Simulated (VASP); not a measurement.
## Geometry relaxation, with input and output: W (part 2 of 2)

W (Im-3m, 1 atom in the cell); Kohn-Sham DFT of a periodic cell, PBE, VASP PAW PBE potentials, recommended, no spin polarisation (VASP 6.6.1); cutoff 200 eV, 18×18×18 k-mesh, Gaussian smearing of 0.1 eV. The structure derives from an entry of the Crystallography Open Database.

Geometry of the input (Å; fractional positions):
```
-1.5798  1.5798  1.5798
1.5798  -1.5798  1.5798
1.5798  1.5798  -1.5798
W  0.0000  0.0000  0.0000
```

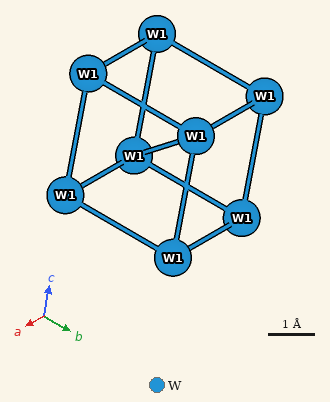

*The geometry at step 1, counting from 0 (ball-and-stick view of the cell of the calculation, seen at an oblique angle; atoms are numbered from 1 in the order of the input).*

**Parts of OUTCAR, continued**
```
 Free energy of the ion-electron system (eV)
  ---------------------------------------------------
  ext. energy  EPLUGINS =         0.00000000
  ---------------------------------------------------
  free energy    TOTEN  =       -12.93745366 eV

  energy without entropy =      -12.93399793  energy(sigma->0) =      -12.93572580

------------------------ aborting loop because EDIFF is reached ----------------------------------------

  FORCE on cell =-STRESS in cart. coord.  units (eV):
  Direction    XX          YY          ZZ          XY          YZ          ZX
  --------------------------------------------------------------------------------------
  -------------------------------------------------------------------------------------
  Total       -0.0276589     -0.0276589     -0.0276589      0.0000000      0.0000000     -0.0000000
  in kB       -2.8098364     -2.8098364     -2.8098364      0.0000000      0.0000000     -0.0000000
  external PRESSURE =      -2.8098364 kB  Pullay stress =       0.0000000 kB

 VOLUME and BASIS-vectors are now :
 -----------------------------------------------------------------------------
  energy-cutoff  :      200.00
  volume of cell :       15.77
      direct lattice vectors                 reciprocal lattice vectors
    -1.579798118  1.579798118  1.579798118     0.000000000  0.316496136  0.316496136
     1.579798118 -1.579798118  1.579798118     0.316496136  0.000000000  0.316496136
     1.579798118  1.579798118 -1.579798118     0.316496136  0.316496136  0.000000000

 POSITION                                       TOTAL-FORCE (eV/Angst)
 -----------------------------------------------------------------------------------
      0.00000      0.00000      0.00000         0.000000     -0.000000      0.000000
 -----------------------------------------------------------------------------------
    total drift:                               -0.000000     -0.000000     -0.000000

  FREE ENERGIE OF THE ION-ELECTRON SYSTEM (eV)
  ---------------------------------------------------
  free  energy   TOTEN  =       -12.9374536635 eV

  energy  without entropy=      -12.9339979269  energy(sigma->0) =      -12.93572580

--------------------------------------- Ionic step        2  -------------------------------------------

 number of electron      13.9999973 magnetization

------------------------ aborting loop because EDIFF is reached ----------------------------------------

  FORCE on cell =-STRESS in cart. coord.  units (eV):
  Direction    XX          YY          ZZ          XY          YZ          ZX
  --------------------------------------------------------------------------------------
  -------------------------------------------------------------------------------------
  Total        0.1290209      0.1290209      0.1290209      0.0000000      0.0000000     -0.0000000
  in kB       13.1596824     13.1596824     13.1596824      0.0000000      0.0000000     -0.0000000
  external PRESSURE =      13.1596824 kB  Pullay stress =       0.0000000 kB

 VOLUME and BASIS-vectors are now :
 -----------------------------------------------------------------------------
  energy-cutoff  :      200.00
  volume of cell :       15.71
      direct lattice vectors                 reciprocal lattice vectors
    -1.577690131  1.577690131  1.577690131     0.000000000  0.316919014  0.316919014
     1.577690131 -1.577690131  1.577690131     0.316919014  0.000000000  0.316919014
     1.577690131  1.577690131 -1.577690131     0.316919014  0.316919014  0.000000000

 POSITION                                       TOTAL-FORCE (eV/Angst)
 -----------------------------------------------------------------------------------
      1.57769      1.57769     -1.57769         0.000000     -0.000000      0.000000
 -----------------------------------------------------------------------------------
    total drift:                                0.000000      0.000000     -0.000000

  FREE ENERGIE OF THE ION-ELECTRON SYSTEM (eV)
  ---------------------------------------------------
  free  energy   TOTEN  =       -12.9372550532 eV

  energy  without entropy=      -12.9338199435  energy(sigma->0) =      -12.93553750

--------------------------------------- Ionic step        3  -------------------------------------------

 number of electron      13.9999971 magnetization

 Free energy of the ion-electron system (eV)
  ---------------------------------------------------
  ext. energy  EPLUGINS =         0.00000000
  ---------------------------------------------------
  free energy    TOTEN  =       -12.93746420 eV

  energy without entropy =      -12.93401236  energy(sigma->0) =      -12.93573828

 E-fermi :  11.5376     XC(G=0): -13.6794

 val. band max:       11.5362435047   @ k =  -0.1667   0.1667   0.0556
 cond. band min:      11.5513068231   @ k =   0.5000   0.5000   0.2222
 fundamental gap:      0.0150633184
 Fermi energy:        11.5375654614

 k-point     1 :       0.0000    0.0000    0.0000
  band No.  band energies     occupation
      1     -62.6454      2.00000
      2     -26.2139      2.00000
      3     -26.2138      2.00000
      4     -26.2138      2.00000
      5       1.8588      2.00000
      6      10.3410      2.00000
      7      10.3410      2.00000
      8      10.3410      2.00000
      9      13.8453      0.00000
     10      13.8453      0.00000
     11      26.1447      0.00000

 k-point     2 :       0.0556    0.0000    0.0000
  band No.  band energies     occupation
      1     -62.6408      2.00000
      2     -26.2564      2.00000
      3     -26.2271      2.00000
      4     -26.2140      2.00000
      5       2.0098      2.00000
      6      10.2495      2.00000
      7      10.3239      2.00000
      8      10.4898      2.00000
      9      13.6971      0.00000
     10      13.8481      0.00000
     11      26.2746      0.00000

 k-point     3 :       0.1111    0.0000    0.0000
  band No.  band energies     occupation
      1     -62.6290      2.00000
      2     -26.3784      2.00000
      3     -26.2649      2.00000
      4     -26.2145      2.00000
      5       2.4454      2.00000
      6       9.9870      2.00000
      7      10.2018      2.00000
      8      10.9043      2.00000
      9      13.3727      0.00000
     10      13.8384      0.00000
     11      26.6005      0.00000

 k-point     4 :       0.1667    0.0000    0.0000
  band No.  band energies     occupation
      1     -62.6106      2.00000
      2     -26.5617      2.00000
      3     -26.3228      2.00000
      4     -26.2154      2.00000
      5       3.1116      2.00000
      6       9.6185      2.00000
      7      10.0002      2.00000
      8      11.5949      0.41735
      9      13.1258      0.00000
     10      13.8717      0.00000
     11      26.8922      0.00000

 k-point     5 :       0.2222    0.0000    0.0000
  band No.  band energies     occupation
      1     -62.5885      2.00000
      2     -26.7812      2.00000
      3     -26.3931      2.00000
      4     -26.2166      2.00000
      5       3.8999      2.00000
      6       9.1887      2.00000
      7       9.7435      2.00000
      8      12.5324      0.00000
      9      13.1265      0.00000
     10      13.9439      0.00000
     11      26.7258      0.00000

 [... the levels of 18 k-points are left out ...]

 k-point    24 :       0.3889    0.1111    0.0000
  band No.  band energies     occupation
      1     -62.5068      2.00000
      2     -27.4442      2.00000
      3     -26.6745      2.00000
      4     -26.2792      2.00000
      5       5.6618      2.00000
      6       8.0986      2.00000
      7      10.9549      2.00000
      8      13.5907      0.00000
      9      14.9572      0.00000
     10      18.0230      0.00000
     11      22.5584      0.00000

 [... further k-points ...]

------------------------ aborting loop because EDIFF is reached ----------------------------------------

  FORCE on cell =-STRESS in cart. coord.  units (eV):
  Direction    XX          YY          ZZ          XY          YZ          ZX
  --------------------------------------------------------------------------------------
  -------------------------------------------------------------------------------------
  Total        0.0008438      0.0008438      0.0008438      0.0000000      0.0000000      0.0000000
  in kB        0.0857843      0.0857843      0.0857843      0.0000000      0.0000000      0.0000000
  external PRESSURE =       0.0857843 kB  Pullay stress =       0.0000000 kB

 VOLUME and BASIS-vectors are now :
 -----------------------------------------------------------------------------
  energy-cutoff  :      200.00
  volume of cell :       15.76
      direct lattice vectors                 reciprocal lattice vectors
    -1.579413148  1.579413148  1.579413148     0.000000000  0.316573279  0.316573279
     1.579413148 -1.579413148  1.579413148     0.316573279  0.000000000  0.316573279
     1.579413148  1.579413148 -1.579413148     0.316573279  0.316573279  0.000000000

 POSITION                                       TOTAL-FORCE (eV/Angst)
 -----------------------------------------------------------------------------------
      0.00000     -0.00000      0.00000         0.000000      0.000000      0.000000
 -----------------------------------------------------------------------------------
    total drift:                               -0.000000     -0.000000     -0.000000

  FREE ENERGIE OF THE ION-ELECTRON SYSTEM (eV)
  ---------------------------------------------------
  free  energy   TOTEN  =       -12.9374642025 eV

  energy  without entropy=      -12.9340123571  energy(sigma->0) =      -12.93573828

 reached required accuracy - stopping structural energy minimisation
```

**CONTCAR**
```
W
   1.00000000000000
    -1.5794131482263265    1.5794131482263265    1.5794131482263265
     1.5794131482263265   -1.5794131482263265    1.5794131482263265
     1.5794131482263265    1.5794131482263265   -1.5794131482263265
  W
     1
Direct
     0.0000000000000000    0.0000000000000000    0.0000000000000000

  0.00000000E+00  0.00000000E+00  0.00000000E+00
```

**Trajectory as extended XYZ (Å, eV, eV/Å), 3 frames, from step=0 to step=2**
```
1
Lattice="-1.5798 1.5798 1.5798 1.5798 -1.5798 1.5798 1.5798 1.5798 -1.5798" Properties=species:S:1:pos:R:3:forces:R:3 step=0 energy=-12.93745
W     0.0000    0.0000    0.0000    0.0000   0.0000   0.0000
1
Lattice="-1.5777 1.5777 1.5777 1.5777 -1.5777 1.5777 1.5777 1.5777 -1.5777" Properties=species:S:1:pos:R:3:forces:R:3 step=1 energy=-12.93726
W     1.5777    1.5777   -1.5777    0.0000   0.0000   0.0000
1
Lattice="-1.5794 1.5794 1.5794 1.5794 -1.5794 1.5794 1.5794 1.5794 -1.5794" Properties=species:S:1:pos:R:3:forces:R:3 step=2 energy=-12.93746
W     0.0000    0.0000    0.0000    0.0000   0.0000   0.0000
```

**Key numbers**

| quantity | value |
| --- | --- |
| outcome | converged |
| space group (tolerance 0.01 Å) | Im-3m (229) |
| electrons treated | 14 |
| free energy | −12.9375 eV |
| gap on the k-point mesh | none (metallic) |
| pressure | 0.01 GPa |
| final volume | 15.76 Å³ |
| largest force (length of the vector) at the end | under 0.001 eV/Å |
| final cell | a = 2.736 Å, b = 2.736 Å, c = 2.736 Å, α = 109.47°, β = 109.47°, γ = 109.47° |
| hardware | 1 thread of Intel Xeon (Sapphire Rapids), 256 GiB of memory available, shared host |
| wall time | 11 s |
| peak memory | 0.12 GiB |

Spin–orbit coupling is left out, which matters for W.

Follow-up:

A setting needs another look in the VASP run above. ENCUT = 200 eV lies below the default cutoff (ENMAX) of the W_sv potential. An incomplete basis shows most in the stress, where it acts as a false pressure (Pulay stress), and so also in a relaxed cell. The usual choice for stresses is about 1.3 times the largest ENMAX.

So the calculation was run again with this line in the INCAR, all else as before:

```
ENCUT = 300
```

|  | first run | second run |
| --- | --- | --- |
| relaxed volume per atom (Å³) | 15.76 | 16.11 |
| relaxed length of the first cell vector (Å) | 2.736 | 2.756 |

With the change the relaxed volume per atom grows by 0.35 Å³ (2.2 %). As far as this setting goes, the second run's values are the better ones. The other settings and the input cell are as before, and weren't tested.

Both runs used VASP 6.6.1, the later one in a build with local bug fixes that don't change this comparison. The second took 19 s on one core of an Intel Xeon 6975P-C, on a shared host.

The run was launched with:

```sh
cat potpaw_PBE.64/W_sv/POTCAR > POTCAR
mpirun -np 1 vasp_std > vasp.out
```
